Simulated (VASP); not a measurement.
## Geometry relaxation of BN (part 1 of 2)

The run: geometry relaxation of BN (P6₃/mmc, 4 atoms in the cell). Method and program: Kohn-Sham DFT of a periodic cell, PBE with D3(BJ), VASP PAW PBE potentials, recommended, no spin polarisation (VASP 6.6.1).

The structure derives from an entry of the Crystallography Open Database.

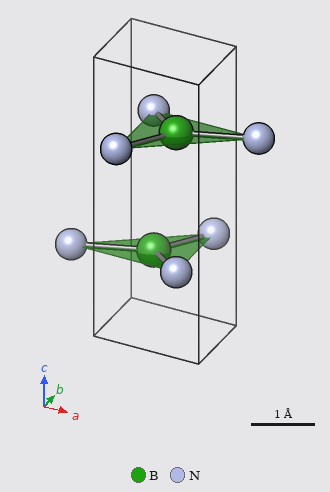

**Figure 1.** The input geometry (polyhedral view of the cell of the calculation, seen slightly off an axis; polyhedra are completed across the faces of the cell).

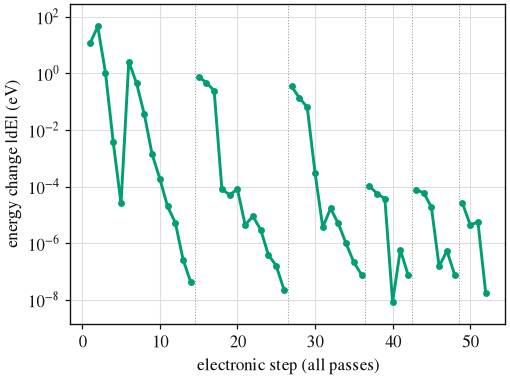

**Figure 2.** Convergence of the self-consistent field: energy change |dE| against the electronic step. Each stretch between dotted lines is the SCF of one geometry step of a relaxation. The 6 ionic steps take 4 to 14 electronic steps each. The density is held fixed in the first few steps, and dE rises again when its update begins.

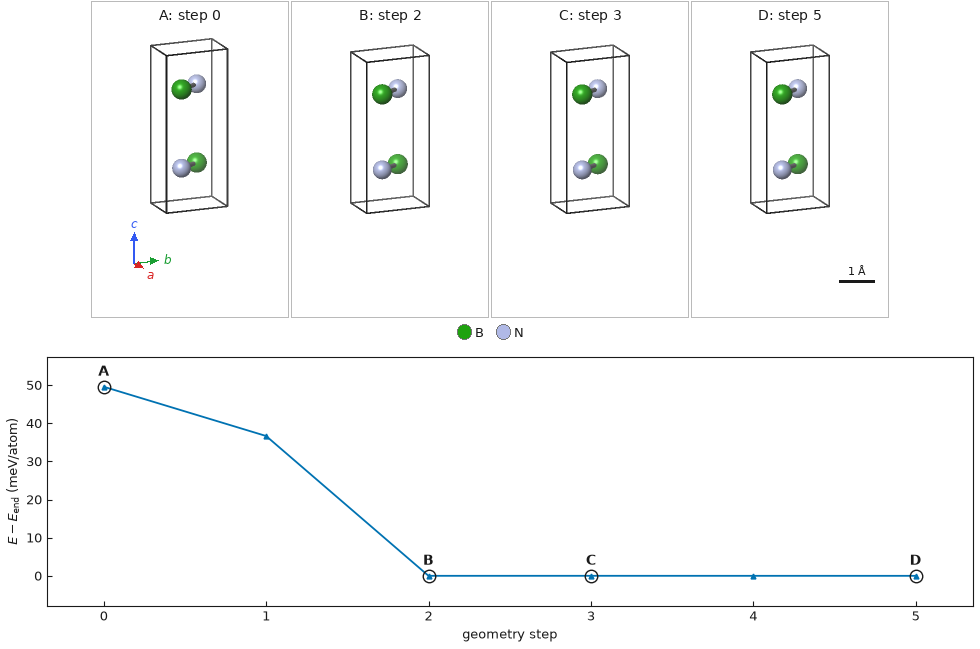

**Figure 3.** Frames of the relaxation (ball-and-stick view of the cell of the calculation, seen slightly off an axis) above the curves, on which the letters mark them (steps are counted from 0).

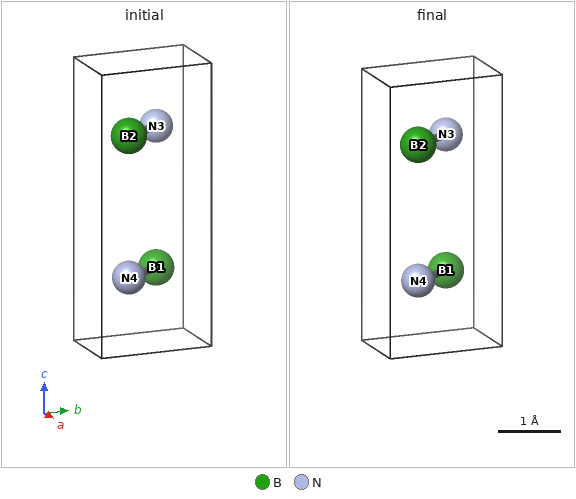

**Figure 4.** Before (left) and after (right) the relaxation, at one scale (ball-and-stick view of the cell of the calculation, seen slightly off an axis). The energy falls by 49.6 meV per atom in 5 geometry steps. All forces vanish by symmetry, so only the cell relaxes. No atom moves by more than 0.005 Å relative to the cell. The drawn cell changes at constant volume: a = b 2.352 → 2.402 Å (+2.1 %), c 4.611 → 4.422 Å (−4.1 %). Among the contacts that change: B1–N4 1.358 → 1.387 Å. The space group stays P6_3/mmc (No. 194). (Atoms are counted from 1 in the order of the input.)

The input that produced these results follows, with the program's output.

**INCAR**
```
PREC = Accurate ; ENCUT = 250
EDIFF = 1E-7 ; ISMEAR = 0
SIGMA = 0.02 ; LREAL = False
LASPH = True ; NELM = 60
ALGO = Normal ; ISIF = 4
LWAVE = False ; LCHARG = False
GGA = PE ; IVDW = 12
IBRION = 2 ; NSW = 80
EDIFFG = -0.002
```

**KPOINTS**
```
regular mesh
0
Gamma
  15 15 6
```

**POSCAR**
```
BN                                      
1.0
    2.3521667584      0.0000000000     -0.0000000000
   -1.1760833792      2.0370361625     -0.0000000000
    0.0000000000     -0.0000000000      4.6110781973
  B               N             
     2     2
Direct
     0.3333333300000021    0.6666666699999979    0.2500000000000000
     0.6666666699999979    0.3333333300000021    0.7500000000000000
     0.3333333300000021    0.6666666699999979    0.7500000000000000
     0.6666666699999979    0.3333333300000021    0.2500000000000000
```

Launch command:
```bash
mpirun -np 1 vasp_std > vasp.out
```

**OSZICAR**
```
N       E                     dE             d eps       ncg     rms          rms(c)
DAV:   1     0.114720171663E+02    0.11472E+02   -0.59117E+03  2752   0.730E+02
DAV:   2    -0.340507946268E+02   -0.45523E+02   -0.42561E+02  3336   0.175E+02
DAV:   3    -0.350986675373E+02   -0.10479E+01   -0.10453E+01  3284   0.259E+01
DAV:   4    -0.351023553822E+02   -0.36878E-02   -0.36874E-02  3000   0.165E+00
DAV:   5    -0.351023807695E+02   -0.25387E-04   -0.25386E-04  3240   0.119E-01    0.132E+01
DAV:   6    -0.324812326889E+02    0.26211E+01   -0.42211E+00  2812   0.172E+01    0.772E+00
DAV:   7    -0.320298263285E+02    0.45141E+00   -0.82019E-01  3072   0.773E+00    0.374E+00
DAV:   8    -0.319935271687E+02    0.36299E-01   -0.10009E-01  3020   0.281E+00    0.305E-01
DAV:   9    -0.319921088870E+02    0.14183E-02   -0.38978E-03  2928   0.558E-01    0.169E-01
DAV:  10    -0.319923004183E+02   -0.19153E-03   -0.25039E-04  3148   0.145E-01    0.162E-02
DAV:  11    -0.319923203007E+02   -0.19882E-04   -0.31812E-05  3068   0.513E-02    0.158E-02
DAV:  12    -0.319923150030E+02    0.52977E-05   -0.67650E-06  3148   0.220E-02    0.206E-03
DAV:  13    -0.319923147399E+02    0.26311E-06   -0.15898E-07  2592   0.356E-03    0.530E-04
DAV:  14    -0.319923147810E+02   -0.41146E-07   -0.65631E-09  1620   0.753E-04
   1 F= -.32891069E+02 E0= -.32891069E+02  d E =-.328911E+02
       N       E                     dE             d eps       ncg     rms          rms(c)
DAV:   1    -0.327632046477E+02   -0.77089E+00   -0.46387E+01  2776   0.639E+01    0.474E+00
DAV:   2    -0.322925876913E+02    0.47062E+00   -0.82122E-01  3116   0.817E+00    0.276E+00
DAV:   3    -0.320460651251E+02    0.24652E+00   -0.36443E-01  2964   0.550E+00    0.370E-01
DAV:   4    -0.320461474316E+02   -0.82307E-04   -0.83573E-03  3004   0.837E-01    0.198E-01
DAV:   5    -0.320460967474E+02    0.50684E-04   -0.73081E-04  3056   0.239E-01    0.828E-02
DAV:   6    -0.320460153013E+02    0.81446E-04   -0.18121E-04  2848   0.116E-01    0.908E-03
DAV:   7    -0.320460197004E+02   -0.43992E-05   -0.27989E-06  3012   0.158E-02    0.513E-03
DAV:   8    -0.320460287500E+02   -0.90495E-05   -0.25365E-07  2752   0.524E-03    0.276E-03
DAV:   9    -0.320460317436E+02   -0.29936E-05   -0.36197E-07  2684   0.536E-03    0.126E-03
DAV:  10    -0.320460313570E+02    0.38661E-06   -0.70186E-09  1468   0.831E-04    0.629E-04
DAV:  11    -0.320460311972E+02    0.15982E-06   -0.48589E-09  1448   0.571E-04    0.263E-05
DAV:  12    -0.320460312202E+02   -0.23076E-07   -0.27783E-10  1428   0.153E-04
   2 F= -.32942719E+02 E0= -.32942719E+02  d E =-.516500E-01
       N       E                     dE             d eps       ncg     rms          rms(c)
DAV:   1    -0.323911415419E+02   -0.34511E+00   -0.10808E+01  2720   0.304E+01    0.231E+00
DAV:   2    -0.322558608765E+02    0.13528E+00   -0.18146E-01  3124   0.380E+00    0.132E+00
DAV:   3    -0.321918509349E+02    0.64010E-01   -0.12310E-01  3000   0.308E+00    0.216E-01
DAV:   4    -0.321915361819E+02    0.31475E-03   -0.25894E-03  2956   0.475E-01    0.101E-01
DAV:   5    -0.321915398295E+02   -0.36477E-05   -0.10383E-04  3036   0.954E-02    0.407E-02
DAV:   6    -0.321915229130E+02    0.16917E-04   -0.51028E-05  2868   0.610E-02    0.464E-03
DAV:   7    -0.321915279313E+02   -0.50183E-05   -0.16014E-06  2960   0.114E-02    0.293E-03
DAV:   8    -0.321915269431E+02    0.98820E-06   -0.15531E-07  2128   0.371E-03    0.306E-04
DAV:   9    -0.321915271583E+02   -0.21514E-06   -0.10694E-08  1448   0.936E-04    0.192E-04
DAV:  10    -0.321915272349E+02   -0.76657E-07   -0.87509E-10  1396   0.262E-04
   3 F= -.33089322E+02 E0= -.33089322E+02  d E =-.198253E+00
       N       E                     dE             d eps       ncg     rms          rms(c)
DAV:   1    -0.321916318264E+02   -0.10467E-03   -0.52101E-03  2748   0.667E-01    0.505E-02
DAV:   2    -0.321915748857E+02    0.56941E-04   -0.83547E-05  3120   0.823E-02    0.290E-02
DAV:   3    -0.321915371307E+02    0.37755E-04   -0.53965E-05  3020   0.647E-02    0.440E-03
DAV:   4    -0.321915371391E+02   -0.84081E-08   -0.11515E-06  2972   0.101E-02    0.161E-03
DAV:   5    -0.321915365497E+02    0.58944E-06   -0.44248E-08  1648   0.199E-03    0.533E-04
DAV:   6    -0.321915366252E+02   -0.75507E-07   -0.89837E-09  1380   0.829E-04
   4 F= -.33089305E+02 E0= -.33089305E+02  d E =-.198236E+00
       N       E                     dE             d eps       ncg     rms          rms(c)
DAV:   1    -0.321916126162E+02   -0.76067E-04   -0.45405E-03  2752   0.623E-01    0.472E-02
DAV:   2    -0.321915512362E+02    0.61380E-04   -0.72851E-05  3104   0.768E-02    0.271E-02
DAV:   3    -0.321915322915E+02    0.18945E-04   -0.47342E-05  3024   0.606E-02    0.413E-03
DAV:   4    -0.321915321409E+02    0.15062E-06   -0.10165E-06  2976   0.948E-03    0.150E-03
DAV:   5    -0.321915326812E+02   -0.54030E-06   -0.40233E-08  1612   0.189E-03    0.518E-04
DAV:   6    -0.321915326036E+02    0.77575E-07   -0.82365E-09  1384   0.793E-04
   5 F= -.33089325E+02 E0= -.33089325E+02  d E =-.201431E-04
       N       E                     dE             d eps       ncg     rms          rms(c)
DAV:   1    -0.321915589331E+02   -0.26252E-04   -0.53240E-04  2744   0.213E-01    0.162E-02
DAV:   2    -0.321915544869E+02    0.44463E-05   -0.85429E-06  3116   0.263E-02    0.929E-03
DAV:   3    -0.321915489016E+02    0.55852E-05   -0.55362E-06  3020   0.207E-02    0.141E-03
DAV:   4    -0.321915489194E+02   -0.17753E-07   -0.11352E-07  1876   0.323E-03
   6 F= -.33089333E+02 E0= -.33089333E+02  d E =-.281966E-04
```

**Parts of OUTCAR**
```
PREC = Accurate
   ENCUT = 250
   EDIFF = 1E-7
   ISMEAR = 0
   LREAL = False
   LASPH = True
   NELM = 60
   ISIF = 4
   GGA = PE
   IVDW = 12
   IBRION = 2
   NSW = 80
   EDIFFG = -0.002
 IVDW          = 12
 VDW_S6        =  1.00000000  s6, scaling of the dipole-dipole dispersion
 VDW_S8        =  0.78750002  s8, scaling of the dipole-quadrupole dispersion
 VDW_A1        =  0.42890000  a1, scaling of the critical radii
 VDW_A2        =  4.44070005  a2, offset of the critical radii
 VDW_RADIUS    = 50.20216178  two-body interaction cutoff (in Angstroms)
 VDW_CNRADIUS  = 21.16708996  CN, coordination number cutoff (in Angstroms)

 ion  position               nearest neighbor table
   1  0.333  0.667  0.250-   4 1.36   4 1.36   4 1.36
   2  0.667  0.333  0.750-   3 1.36   3 1.36   3 1.36
   3  0.333  0.667  0.750-   2 1.36   2 1.36   2 1.36
   4  0.667  0.333  0.250-   1 1.36   1 1.36   1 1.36

  LATTYP: Found a hexagonal cell.
 ALAT       =     2.3521667584
 C/A-ratio  =     1.9603534404

  Lattice vectors:

 A1 = (   2.3521667584,   0.0000000000,   0.0000000000)
 A2 = (  -1.1760833792,   2.0370361625,   0.0000000000)
 A3 = (   0.0000000000,   0.0000000000,   4.6110781973)

Analysis of symmetry for initial positions (statically):
=====================================================================
 Subroutine PRICEL returns:
 Original cell was already a primitive cell.

 Routine SETGRP: Setting up the symmetry group for a
 hexagonal supercell.

 Subroutine GETGRP returns: Found 24 space group operations
 (whereof 12 operations were pure point group operations)
 out of a pool of 24 trial point group operations.

The static configuration has the point symmetry D_3d.
 The point group associated with its full space group is D_6h.

Analysis of symmetry for dynamics (positions and initial velocities):
=====================================================================
 Subroutine PRICEL returns:
 Original cell was already a primitive cell.

 Routine SETGRP: Setting up the symmetry group for a
 hexagonal supercell.

 Subroutine GETGRP returns: Found 24 space group operations
 (whereof 12 operations were pure point group operations)
 out of a pool of 24 trial point group operations.

The dynamic configuration has the point symmetry D_3d.
 The point group associated with its full space group is D_6h.

 Subroutine INISYM returns: Found 24 space group operations
 (whereof 12 operations are pure point group operations),
 and found     1 'primitive' translations

----------------------------------------------------------------------------------------

                                     Primitive cell

  volume of cell :      22.0937

  direct lattice vectors                    reciprocal lattice vectors
     2.352166758  0.000000000  0.000000000     0.425139925  0.245454651  0.000000000
    -1.176083379  2.037036163  0.000000000     0.000000000  0.490909302  0.000000000
     0.000000000  0.000000000  4.611078197     0.000000000  0.000000000  0.216869018

  length of vectors
     2.352166758  2.352166755  4.611078197     0.490909301  0.490909302  0.216869018

  position of ions in fractional coordinates (direct lattice)
     0.333333330  0.666666670  0.250000000
     0.666666670  0.333333330  0.750000000
     0.333333330  0.666666670  0.750000000
     0.666666670  0.333333330  0.250000000

  ion indices of the primitive-cell ions
   primitive index   ion index
                 1           1
                 2           2
                 3           3
                 4           4

----------------------------------------------------------------------------------------

 KPOINTS: regular mesh

Automatic generation of k-mesh.
 Grid dimensions read from file:
 generate k-points for:   15   15    6

 Generating k-lattice:

  Cartesian coordinates                     Fractional coordinates (reciprocal lattice)
     0.028342662  0.016363643  0.000000000     0.066666667 -0.000000000  0.000000000
     0.000000000  0.032727287  0.000000000     0.000000000  0.066666667  0.000000000
     0.000000000  0.000000000  0.036144836     0.000000000  0.000000000  0.166666667

  Length of vectors
     0.032727287  0.032727287  0.036144836

  Shift w.r.t. Gamma in fractional coordinates (k-lattice)
     0.000000000  0.000000000  0.000000000

 Subroutine IBZKPT returns following result:
 ===========================================

 Found    108 irreducible k-points:

 Following reciprocal coordinates:
            Coordinates               Weight
  0.000000  0.000000  0.000000      1.000000
  0.066667  0.000000  0.000000      6.000000
  0.133333 -0.000000  0.000000      6.000000
  0.200000 -0.000000  0.000000      6.000000
  0.266667 -0.000000  0.000000      6.000000
  0.333333 -0.000000  0.000000      6.000000
  0.400000 -0.000000  0.000000      6.000000
  0.466667 -0.000000  0.000000      6.000000
  0.066667  0.066667  0.000000      6.000000
  0.133333  0.066667  0.000000     12.000000
  0.200000  0.066667  0.000000     12.000000
  0.266667  0.066667  0.000000     12.000000
  0.333333  0.066667  0.000000     12.000000
  0.400000  0.066667  0.000000     12.000000
  0.466667  0.066667  0.000000      6.000000
  0.133333  0.133333  0.000000      6.000000
  0.200000  0.133333  0.000000     12.000000
  0.266667  0.133333  0.000000     12.000000
  0.333333  0.133333  0.000000     12.000000
  0.400000  0.133333  0.000000     12.000000
  0.200000  0.200000  0.000000      6.000000
  0.266667  0.200000  0.000000     12.000000
  0.333333  0.200000  0.000000     12.000000
  0.400000  0.200000  0.000000      6.000000
 [... further k-points ...]
   k-points           NKPTS =    108   k-points in BZ     NKDIM =    108   number of bands    NBANDS=     12
   number of dos      NEDOS =    301   number of ions     NIONS =      4
   total plane-waves  NPLWV =   3456
   dimension x,y,z NGX =    12 NGY =   12 NGZ =   24
   dimension x,y,z NGXF=    24 NGYF=   24 NGZF=   48
   ions per type =               2   2
   NGX,Y,Z   is equivalent  to a cutoff of   8.48,  8.48,  8.65 a.u.
   NGXF,Y,Z  is equivalent  to a cutoff of  16.96, 16.96, 17.31 a.u.
 SYSTEM =  unknown system
   PREC   = accura    normal or accurate (medium, high low for compatibility)
   ISTART =      0    job   : 0-new  1-cont  2-samecut
   ICHARG =      2    charge: 1-file 2-atom 10-const
   ISPIN  =      1    spin polarized calculation?
   LNONCOLLINEAR =      F non collinear calculations
   LSORBIT =      F    spin-orbit coupling
   LASPH  =      T    aspherical Exc in radial PAW
   ENCUT  =  250.0 eV  18.37 Ry    4.29 a.u.   3.03  3.03  5.94*2*pi/ulx,y,z
   NELM   =     60;   NELMIN=  2; NELMDL= -5     # of ELM steps
   EDIFF  = 0.1E-06   stopping-criterion for ELM
   LREAL  =      F    real-space projection
   EDIFFG = -.2E-02   stopping-criterion for IOM
   NSW    =     80    number of steps for IOM
   IBRION =      2    ionic relax: 0-MD 1-quasi-New 2-CG
   NFREE  =      1    steps in history (QN), initial steepest desc. (CG)
   ISIF   =      4    stress and relaxation
   ISYM   =      2    0-nonsym 1-usesym 2-fastsym
   POTIM  = 0.5000    time-step for ionic-motion
   TEBEG  =    0.0;   TEEND  =   0.0 temperature during run
   PSTRESS=    0.0 pullay stress
   NELECT =      16.0000    total number of electrons
   NUPDOWN=      -1.0000    fix difference up-down
   EMIN   =  10.00;   EMAX   =-10.00  energy-range for DOS
   EFERMI =   0.00;   METHOD = LEGACY
   ISMEAR =     0;   SIGMA  =   0.02  broadening in eV -4-tet -1-fermi 0-gaus
   EFERMI_NEDOS =   21; number of points for ismear=-14 and -15
   IALGO  =     38    algorithm
   IMIX   =      4    mixing-type and parameters
     AMIX     =   0.40;   BMIX     =  1.00
     AMIX_MAG =   1.60;   BMIX_MAG =  1.00
  volume/ion in A,a.u.               =       5.52        37.27
  Fermi-wavevector in a.u.,A,eV,Ry     =   1.470139  2.778160 29.406387  2.161308
  Thomas-Fermi vector in A             =   2.585432
   LORBIT       =      0    0 simple, 1 ext, 2 COOP (PROOUT), +10 PAW based schemes
   GGA     = PE    functional components
   LHFCALC =     F    Hartree Fock is set to
   AEXX    =    0.0000 exact exchange contribution
   IVDW    =    12    specifies the selected vdW correction
   LEPSILON=     F    determine dielectric tensor
   LRPA    =     F    only Hartree local field effects (RPA)
 conjugate gradient relaxation of ions
 non-spin polarized calculation
 Gauss-broadening in eV      SIGMA  =   0.02
  energy-cutoff  :      250.00
  volume of cell :       22.09
 maximum number of plane-waves:       216
 NGX is ok and might be reduce to    12
   NGX =  5   NGY =  5   NGZ = 11

--------------------------------------- Ionic step        1  -------------------------------------------

 number of electron      16.0000052 magnetization

 Free energy of the ion-electron system (eV)
  ---------------------------------------------------
  ext. energy  EPLUGINS =         0.00000000
  ---------------------------------------------------
  free energy    TOTEN  =       -31.99231478 eV

  energy without entropy =      -31.99231478  energy(sigma->0) =      -31.99231478

------------------------ aborting loop because EDIFF is reached ----------------------------------------

 Edisp (eV)   -0.89875

 E8    (eV) :    -0.2666

  FORCE on cell =-STRESS in cart. coord.  units (eV):
  Direction    XX          YY          ZZ          XY          YZ          ZX
  --------------------------------------------------------------------------------------
  -------------------------------------------------------------------------------------
  Total       6.43020     6.43020    -3.29903     0.00000     0.00000     0.00000
  in kB     466.29999   466.29999  -239.23656     0.00000     0.00000     0.00000
  external pressure =      231.12 kB  Pullay stress =        0.00 kB

 VOLUME and BASIS-vectors are now :
```

(Continued in part 2 of 2.)

Timing: the PBE+D3(BJ) cell relaxation behind this (4 atoms in its input) took 24 s of wall time on one MPI rank of Intel Xeon Platinum 8488C (Sapphire Rapids). The host was shared with other jobs.

A second look at the settings:

A setting needs another look in the VASP run above. ENCUT = 250 eV lies below the default cutoff (ENMAX) of the N potential. An incomplete basis shows most in the stress, where it acts as a false pressure (Pulay stress), and so also in a relaxed cell. The usual choice for stresses is about 1.3 times the largest ENMAX.

So the calculation was run again with this line in the INCAR, and nothing else changed:

```
ENCUT = 520
```

|  | first run | second run |
| --- | --- | --- |
| volume per atom, which ISIF = 4 holds fixed (Å³) | 5.52 | 5.52 |
| relaxed length of the first cell vector (Å) | 2.402 | 2.420 |
| relaxed length of the third cell vector (Å) | 4.422 | 4.356 |

With the change the third cell vector shrinks by 0.066 Å (1.5 %) and the first cell vector grows by 0.018 Å (0.7 %). As far as this setting goes, the second run's values are the better ones. But the second run ends far from its input cell, whose plane waves it kept, so it should be relaxed again from there. The other settings and the input cell are as before, and weren't tested. The table's cell vectors are those of the input file, which needn't be the axes named or drawn above.

Both runs used VASP 6.6.1, the later one in a build with local bug fixes that don't change this comparison. The second took 64 s on one core of an Intel Xeon 6975P-C, on a shared host.
